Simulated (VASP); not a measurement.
Run report: Ni, workfunction calculation (part 4 of 4)

Continued. System: Ni (slab, 14 atoms in the cell). Method: Kohn-Sham DFT of a periodic cell, PBEsol, VASP PAW PBE potentials, recommended, spin-polarised (VASP 6.6.1); cutoff 520 eV, 14×14×1 k-mesh, methfessel-paxton of 0.1 eV, collinear spins. 

Geometry of the input (Å; fractional positions):
```
4.3111  0.0000  0.0000
3.5926  2.3831  0.0000
0.0000  0.0000  18.7972
Ni 0.0000  0.0000  0.1330
Ni 0.7273  0.7273  0.1895
Ni 0.4545  0.4545  0.2459
Ni 0.1818  0.1818  0.3024
Ni 0.9091  0.9091  0.3588
Ni 0.6364  0.6364  0.4153
Ni 0.3636  0.3636  0.4718
Ni 0.0909  0.0909  0.5282
Ni 0.8182  0.8182  0.5847
Ni 0.5455  0.5455  0.6412
Ni 0.2727  0.2727  0.6976
Ni 0.0000  0.0000  0.7541
Ni 0.7273  0.7273  0.8105
Ni 0.4545  0.4545  0.8670
```

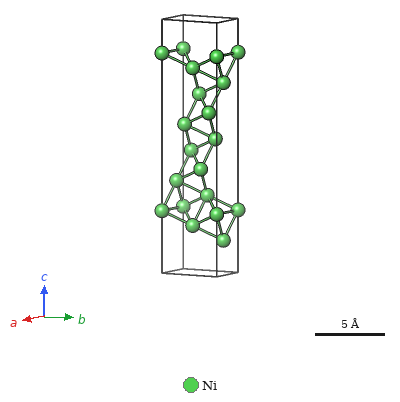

The structure (ball-and-stick view of the reduced cell, seen at an oblique angle). An atom can appear more than once, as a periodic image.

**CONTCAR**
```
Ni
   1.00000000000000
     4.3111019470000000    0.0000000000000000    0.0000000000000000
     3.5925849560000001    2.3830512650000002    0.0000000000000000
     0.0000000000000000    0.0000000000000000   18.7971591260999986
  Ni
    14
Direct
     0.0000000000000000    0.0000000000000000    0.1329988208999993
     0.7272727272999973    0.7272727272999973    0.1894605406999972
     0.4545454544999998    0.4545454544999998    0.2459222605999969
     0.1818181817999971    0.1818181817999971    0.3023839804999966
     0.9090909091000015    0.9090909091000015    0.3588457004000034
     0.6363636363999987    0.6363636363999987    0.4153074200999995
     0.3636363636000013    0.3636363636000013    0.4717691399999993
     0.0909090908999985    0.0909090908999985    0.5282308600000007
     0.8181818182000029    0.8181818182000029    0.5846925799000005
     0.5454545455000002    0.5454545455000002    0.6411542995999966
     0.2727272727000027    0.2727272727000027    0.6976160195000034
     0.0000000000000000    0.0000000000000000    0.7540777394000031
     0.7272727272999973    0.7272727272999973    0.8105394593000028
     0.4545454544999998    0.4545454544999998    0.8670011791000007

  0.00000000E+00  0.00000000E+00  0.00000000E+00
  0.00000000E+00  0.00000000E+00  0.00000000E+00
  0.00000000E+00  0.00000000E+00  0.00000000E+00
  0.00000000E+00  0.00000000E+00  0.00000000E+00
  0.00000000E+00  0.00000000E+00  0.00000000E+00
  0.00000000E+00  0.00000000E+00  0.00000000E+00
  0.00000000E+00  0.00000000E+00  0.00000000E+00
  0.00000000E+00  0.00000000E+00  0.00000000E+00
  0.00000000E+00  0.00000000E+00  0.00000000E+00
  0.00000000E+00  0.00000000E+00  0.00000000E+00
  0.00000000E+00  0.00000000E+00  0.00000000E+00
  0.00000000E+00  0.00000000E+00  0.00000000E+00
  0.00000000E+00  0.00000000E+00  0.00000000E+00
  0.00000000E+00  0.00000000E+00  0.00000000E+00
```

**Key numbers**

```csv
quantity,value
outcome,converged
electrons treated,140
free energy,−82.0341 eV
gap on the k-point mesh,none (metallic)
net moment of the cell,9.01 μB
largest force (length of the vector),1.056 eV/Å
hardware,"1 thread of AMD EPYC (Zen 3), 1656 GiB of memory available, shared host"
wall time,2.3 h
peak memory,1.3 GiB
```

Command line:

```sh
cat potpaw_PBE.64/Ni/POTCAR > POTCAR
mpirun -np 1 vasp_std > vasp.out
```

A second look at the settings:

The output of the VASP run above holds a warning:

```
The minimum charge density times volume of the cell along the axis
of the dipole correction is larger 1E-1, which could mean that your
workfunction is not accurate as there is no field free region in
your cell. Please consider either increasing the size of your cell
along the dipole correction (vacuum dimension) or perhaps
increasing the precision of your calculation.
```

The vacuum is too thin. The density hasn't died away where the dipole correction puts its step in the potential, so the correction isn't reliable.

The run was repeated with 8 Å more vacuum around the slab, and nothing else changed.

The warning no longer appears.

|  | first run | second run |
| --- | --- | --- |
| energy per atom, σ → 0 (eV) | -5.8597 | -5.8589 |
| largest force on an atom, counting any that are held fixed (eV/Å) | 1.056 | 1.092 |

With the change the largest force rises by 0.036 eV/Å. As far as this setting goes, the second run's values are the better ones. The other settings are as before, and weren't tested. A separate warning, that VASP found no points to average the vacuum level over, does appear in that run's output, so the level should be checked against the potential.

Both runs used VASP 6.6.1, the later one in a build with local bug fixes that don't change this comparison. The second took 3.1 h on one core of an Intel Xeon 6975P-C, on a shared host.
